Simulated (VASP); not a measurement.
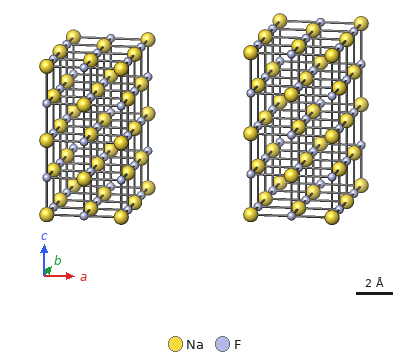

Two geometries of a crystal of NaF (set up in Fm-3m), drawn at one scale. One is the start of a relaxation, the other its converged end. A ball-and-stick model of the conventional cell (4 times the calculation's cell), repeated 1 × 2 × 2 with one cell outlined, seen slightly off an axis. Lengths and directions refer to the drawn axes.

These are results of VASP, Kohn-Sham DFT of a periodic cell, PBEsol, VASP PAW PBE potentials, recommended, not measurements. (plane-wave cutoff 300 eV; k-point mesh 8 × 8 × 8; occupations gaussian; smearing width 0.02 eV; no spin polarisation)

Question: Which one is relaxed?

Answer: The left one is the relaxed one. The run lets cell and atoms move. Over 6 geometry steps the energy falls by 506 meV per atom. All forces vanish by symmetry, so only the cell relaxes. The pressure goes from −51.05 to 0.03 GPa. No atom moves by more than 0.005 Å relative to the cell. The volume changes by −23.2 %, with a = b = c 4.640 → 4.250 Å (−8.4 %). Among the contacts that change: Na–Na 3.281 → 3.005 Å, F–Na 2.320 → 2.125 Å. The space group stays Fm-3m (No. 225). At step 1 the optimiser overshot: the energy rose above the start, and the next steps came back. The volume changes by over a tenth within one run on a fixed set of plane waves, so the end point should be relaxed again from the new cell.

The PBEsol cell relaxation behind this (2 atoms in its input) took 33 s of wall time on one MPI rank of AMD EPYC 7R13 (Zen 3). Launch command: `mpirun -np 1 vasp_std > vasp.out`. The host was shared with other jobs, which can slow a run.

A second look at the settings:

A setting needs another look in the VASP run above. ENCUT = 300 eV lies below the default cutoff (ENMAX) of the F potential. An incomplete basis shows most in the stress, where it acts as a false pressure (Pulay stress), and so also in a relaxed cell. The usual choice for stresses is about 1.3 times the largest ENMAX.

The run was repeated with this line in the INCAR, all else as before:

```
ENCUT = 520
```

|  | first run | second run |
| --- | --- | --- |
| relaxed volume per atom (Å³) | 9.60 | 12.39 |
| relaxed length of the first cell vector (Å) | 3.005 | 3.272 |
| gap on the k mesh (eV) | 7.82 | 6.18 |

With the change the relaxed volume per atom grows by 2.79 Å³ (29 %) and the gap falls by 1.64 eV. As far as this setting goes, the second run's values are the better ones. The other settings and the input cell are as before, and weren't tested. The table's cell vectors are those of the input file, which needn't be the axes named or drawn above.

Both runs used VASP 6.6.1, the later one in a build with local bug fixes that don't change this comparison. The second took 11 s on one core of an Intel Xeon 6975P-C, on a shared host.
